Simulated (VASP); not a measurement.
Electronic-structure run, with input and output: MoS₂ (part 2 of 2)

Continued. System: MoS₂ (6 atoms in the cell). Method: Kohn-Sham DFT of a periodic cell, PBEsol with D3(BJ), VASP PAW PBE potentials, recommended, no spin polarisation (VASP 6.6.1); cutoff 200 eV, 9×9×2 k-mesh, Gaussian smearing of 0.02 eV. The structure derives from a Materials Project entry.

Geometry of the input (Å; fractional positions):
```
3.0289  0.0000  -0.0000
-1.5144  2.6231  0.0000
0.0000  0.0000  11.4588
Mo 0.6667  0.3333  0.2500
Mo 0.3333  0.6667  0.7500
S  0.6667  0.3333  0.6117
S  0.3333  0.6667  0.3883
S  0.6667  0.3333  0.8883
S  0.3333  0.6667  0.1117
```

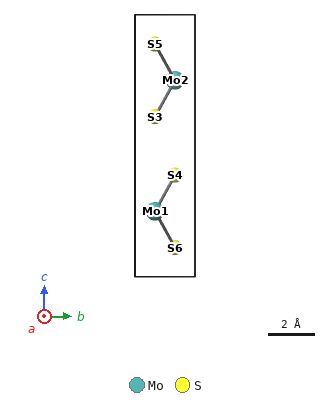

Fig. 1: The input geometry (ball-and-stick view of the cell of the calculation, along the a axis; atoms are numbered from 1 in the order of the input).

**Parts of OUTCAR, continued**
```
 val. band max:        9.8649435206   @ k =   0.0000   0.0000   0.0000
 cond. band min:      10.3390764671   @ k =   0.2222   0.1111   0.0000
 fundamental gap:      0.4741329465
 Fermi energy:        10.0358041017

 k-point     1 :       0.0000    0.0000    0.0000
  band No.  band energies     occupation
      1     -51.8406      2.00000
      2     -51.8406      2.00000
      3     -25.9363      2.00000
      4     -25.9081      2.00000
      5     -25.5420      2.00000
      6     -25.5420      2.00000
      7     -25.5110      2.00000
      8     -25.5110      2.00000
      9      -6.1681      2.00000
     10      -5.4194      2.00000
     11      -5.0531      2.00000
     12      -3.8981      2.00000
     13       1.8193      2.00000
     14       3.6991      2.00000
     15       5.2026      2.00000
     16       6.4942      2.00000
     17       6.4942      2.00000
     18       6.5122      2.00000
     19       6.5122      2.00000
     20       7.6648      2.00000
     21       7.6648      2.00000
     22       7.8216      2.00000
     23       7.8216      2.00000
     24       7.8568      2.00000
     25       9.0127      2.00000
     26       9.8649      2.00000
     27      12.0858      0.00000
     28      12.0874      0.00000
     29      12.0954      0.00000
     30      12.0991      0.00000
     31      12.1515      0.00000

 k-point     2 :       0.1111    0.0000    0.0000
  band No.  band energies     occupation
      1     -51.8328      2.00000
      2     -51.8325      2.00000
      3     -25.9442      2.00000
      4     -25.9380      2.00000
      5     -25.6279      2.00000
      6     -25.6127      2.00000
      7     -25.5604      2.00000
      8     -25.5399      2.00000
      9      -5.9434      2.00000
     10      -5.1991      2.00000
     11      -4.9266      2.00000
     12      -3.8238      2.00000
     13       2.0699      2.00000
     14       3.9375      2.00000
     15       4.9113      2.00000
     16       5.9914      2.00000
     17       6.0676      2.00000
     18       6.7054      2.00000
     19       6.7647      2.00000
     20       6.9483      2.00000
     21       7.3150      2.00000
     22       7.4751      2.00000
     23       7.7710      2.00000
     24       7.9349      2.00000
     25       9.0193      2.00000
     26       9.3163      2.00000
     27      11.7895      0.00000
     28      11.8037      0.00000
     29      11.9129      0.00000
     30      12.0042      0.00000
     31      12.0254      0.00000

 k-point     3 :       0.2222   -0.0000    0.0000
  band No.  band energies     occupation
      1     -51.8117      2.00000
      2     -51.8115      2.00000
      3     -25.9014      2.00000
      4     -25.8825      2.00000
      5     -25.8135      2.00000
      6     -25.7968      2.00000
      7     -25.6015      2.00000
      8     -25.5842      2.00000
      9      -5.3166      2.00000
     10      -4.6007      2.00000
     11      -4.5675      2.00000
     12      -3.6262      2.00000
     13       2.6369      2.00000
     14       4.2287      2.00000
     15       4.3092      2.00000
     16       4.9998      2.00000
     17       5.4353      2.00000
     18       5.7062      2.00000
     19       6.6406      2.00000
     20       6.8210      2.00000
     21       7.2403      2.00000
     22       7.3286      2.00000
     23       7.3946      2.00000
     24       7.9275      2.00000
     25       8.1753      2.00000
     26       8.2767      2.00000
     27      10.8805      0.00000
     28      11.3642      0.00000
     29      11.8947      0.00000
     30      11.9367      0.00000
     31      11.9498      0.00000

 k-point     4 :       0.3333    0.0000    0.0000
  band No.  band energies     occupation
      1     -51.7878      2.00000
      2     -51.7875      2.00000
      3     -26.0040      2.00000
      4     -25.9885      2.00000
      5     -25.8702      2.00000
      6     -25.8252      2.00000
      7     -25.6747      2.00000
      8     -25.6402      2.00000
      9      -4.4372      2.00000
     10      -4.0682      2.00000
     11      -3.8241      2.00000
     12      -3.3955      2.00000
     13       2.7662      2.00000
     14       3.5670      2.00000
     15       3.6351      2.00000
     16       4.2301      2.00000
     17       4.4643      2.00000
     18       5.4818      2.00000
     19       6.0392      2.00000
     20       6.2367      2.00000
     21       6.7033      2.00000
     22       7.4207      2.00000
     23       7.4884      2.00000
     24       7.7613      2.00000
     25       7.9719      2.00000
     26       8.1063      2.00000
     27      11.0175      0.00000
     28      11.3276      0.00000
     29      11.7343      0.00000
     30      12.1134      0.00000
     31      12.2874      0.00000

 k-point     5 :       0.4444   -0.0000    0.0000
  band No.  band energies     occupation
      1     -51.7718      2.00000
      2     -51.7714      2.00000
      3     -26.0754      2.00000
      4     -26.0576      2.00000
      5     -25.8128      2.00000
      6     -25.7708      2.00000
      7     -25.6878      2.00000
      8     -25.6455      2.00000
      9      -3.6523      2.00000
     10      -3.6199      2.00000
     11      -3.2831      2.00000
     12      -3.2593      2.00000
     13       2.2338      2.00000
     14       2.9399      2.00000
     15       3.1601      2.00000
     16       3.6746      2.00000
     17       3.8884      2.00000
     18       5.1712      2.00000
     19       5.7249      2.00000
     20       5.9195      2.00000
     21       6.4146      2.00000
     22       7.0311      2.00000
     23       7.8512      2.00000
     24       7.9817      2.00000
     25       8.2609      2.00000
     26       8.5285      2.00000
     27      11.7224      0.00000
     28      11.7346      0.00000
     29      11.8686      0.00000
     30      12.4752      0.00000
     31      12.5635      0.00000

 [... the levels of 18 k-points are left out ...]

 k-point    24 :       0.3333    0.3333    0.5000
  band No.  band energies     occupation
      1     -51.7607      2.00000
      2     -51.7607      2.00000
      3     -25.9492      2.00000
      4     -25.9492      2.00000
      5     -25.8860      2.00000
      6     -25.8860      2.00000
      7     -25.7865      2.00000
      8     -25.7865      2.00000
      9      -3.1619      2.00000
     10      -3.1619      2.00000
     11      -2.9679      2.00000
     12      -2.9679      2.00000
     13       2.8723      2.00000
     14       2.8723      2.00000
     15       3.6480      2.00000
     16       3.6480      2.00000
     17       4.4402      2.00000
     18       4.4402      2.00000
     19       4.5835      2.00000
     20       4.5835      2.00000
     21       6.2844      2.00000
     22       6.2844      2.00000
     23       6.4812      2.00000
     24       6.4812      2.00000
     25       8.9158      2.00000
     26       8.9158      2.00000
     27      11.2861      0.00000
     28      11.2861      0.00000
     29      11.6694      0.00000
     30      11.6694      0.00000
     31      12.8660      0.00000

------------------------ aborting loop because EDIFF is reached ----------------------------------------

 Edisp (eV)   -2.60923

 E8    (eV) :    -1.6408

  FORCE on cell =-STRESS in cart. coord.  units (eV):
  Direction    XX          YY          ZZ          XY          YZ          ZX
  --------------------------------------------------------------------------------------
  -------------------------------------------------------------------------------------
  Total     -12.93426   -12.93426   -16.67233     0.00000    -0.00000     0.00000
  in kB    -227.62743  -227.62744  -293.41286     0.00000    -0.00000     0.00000
  external pressure =     -249.56 kB  Pullay stress =        0.00 kB

 VOLUME and BASIS-vectors are now :
 -----------------------------------------------------------------------------
  energy-cutoff  :      200.00
  volume of cell :       91.04
      direct lattice vectors                 reciprocal lattice vectors
     3.028854006  0.000000000  0.000000000     0.330157874  0.190616738  0.000000000
    -1.514427007  2.623064518  0.000000000    -0.000000000  0.381233475  0.000000000
     0.000000000  0.000000000 11.458832453     0.000000000  0.000000000  0.087268926

 POSITION                                       TOTAL-FORCE (eV/Angst)
 -----------------------------------------------------------------------------------
      1.51443      0.87435      2.86471        -0.000000      0.000000      0.000000
     -0.00000      1.74871      8.59412         0.000000     -0.000000      0.000000
      1.51443      0.87435      7.00933         0.000000     -0.000000      0.124251
     -0.00000      1.74871      4.44950        -0.000000      0.000000     -0.124251
      1.51443      0.87435     10.17892        -0.000000      0.000000     -0.124251
     -0.00000      1.74871      1.27991        -0.000000     -0.000000      0.124251
 -----------------------------------------------------------------------------------
    total drift:                               -0.000013      0.000008     -0.000000

  FREE ENERGIE OF THE ION-ELECTRON SYSTEM (eV)
  ---------------------------------------------------
  free  energy   TOTEN  =       -48.3484807164 eV

  energy  without entropy=      -48.3484807164  energy(sigma->0) =      -48.34848072
```

**CONTCAR**
```
MoS2
   1.00000000000000
     3.0288540059000000    0.0000000003000000    0.0000000000000000
    -1.5144270073999999    2.6230645175000000    0.0000000000000000
     0.0000000000000000    0.0000000000000000   11.4588324531999994
  Mo              S
     2     4
Direct
     0.6666666699999979    0.3333333300000021    0.2500000000000000
     0.3333333300000021    0.6666666699999979    0.7500000000000000
     0.6666666699999979    0.3333333300000021    0.6116967813802958
     0.3333333300000021    0.6666666699999979    0.3883032186197042
     0.6666666699999979    0.3333333300000021    0.8883032186197042
     0.3333333300000021    0.6666666699999979    0.1116967813802958

  0.00000000E+00  0.00000000E+00  0.00000000E+00
  0.00000000E+00  0.00000000E+00  0.00000000E+00
  0.00000000E+00  0.00000000E+00  0.00000000E+00
  0.00000000E+00  0.00000000E+00  0.00000000E+00
  0.00000000E+00  0.00000000E+00  0.00000000E+00
  0.00000000E+00  0.00000000E+00  0.00000000E+00
```

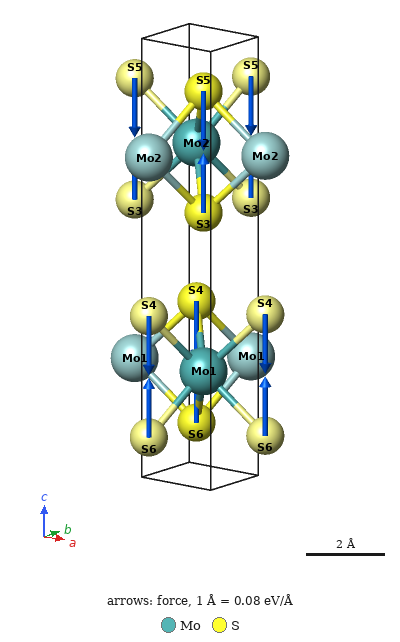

Fig. 2: Forces on the atoms as blue arrows (ball-and-stick view of the cell of the calculation, seen slightly off an axis; neighbours outside the cell are drawn fainter; atoms are numbered from 1 in the order of the input). The largest act on all 4 S atoms (0.12 eV/Å). The geometry is not a stationary point of this energy.

**Results in brief**

- outcome: converged
- space group (tolerance 0.01 Å): P6₃/mmc (194)
- electrons treated: 52
- free energy: −48.3485 eV
- dispersion energy: −2.6092 eV
- Fermi energy of the self-consistent step: 10.036 eV
- gap on the k-point mesh: 0.47 eV
- gap on the band path: 0.32 eV
- pressure: −24.96 GPa
- largest force (length of the vector): 0.124 eV/Å
- hardware: 1 thread of Intel Xeon (Sapphire Rapids), 64 GiB of memory available, shared host
- wall time: 47 s
- peak memory: 0.15 GiB

**Notes**

The cell is under a tension of 25 GPa at this level, so it is not at its volume of zero pressure.

Checking the settings:

A setting needs another look in the VASP run above. ENCUT = 200 eV lies below the default cutoff (ENMAX) of the S potential. An incomplete basis shows most in the stress, where it acts as a false pressure (Pulay stress), and so also in a relaxed cell. The usual choice for stresses is about 1.3 times the largest ENMAX.

The run was repeated with this line in the INCAR, all else as before:

```
ENCUT = 340
```

|  | first run | second run |
| --- | --- | --- |
| pressure (GPa) | -24.96 | 7.42 |
| gap on the k mesh (eV) | 0.47 | 0.50 |
| largest force on an atom (eV/Å) | 0.124 | 0.002 |

With the change the pressure rises by 32.38 GPa and the largest force falls by 0.122 eV/Å. As far as this setting goes, the second run's values are the better ones. The other settings and the input cell are as before, and weren't tested. The first pressure is no guide to how far the cell lies from equilibrium.

Both runs used VASP 6.6.1, the later one in a build with local bug fixes that don't change this comparison. The second took 68 s on one core of an Intel Xeon 6975P-C, on a shared host.

The calculation was launched with:

```sh
cat potpaw_PBE.64/Mo_sv/POTCAR potpaw_PBE.64/S/POTCAR > POTCAR
mpirun -np 1 vasp_std > vasp.out
```
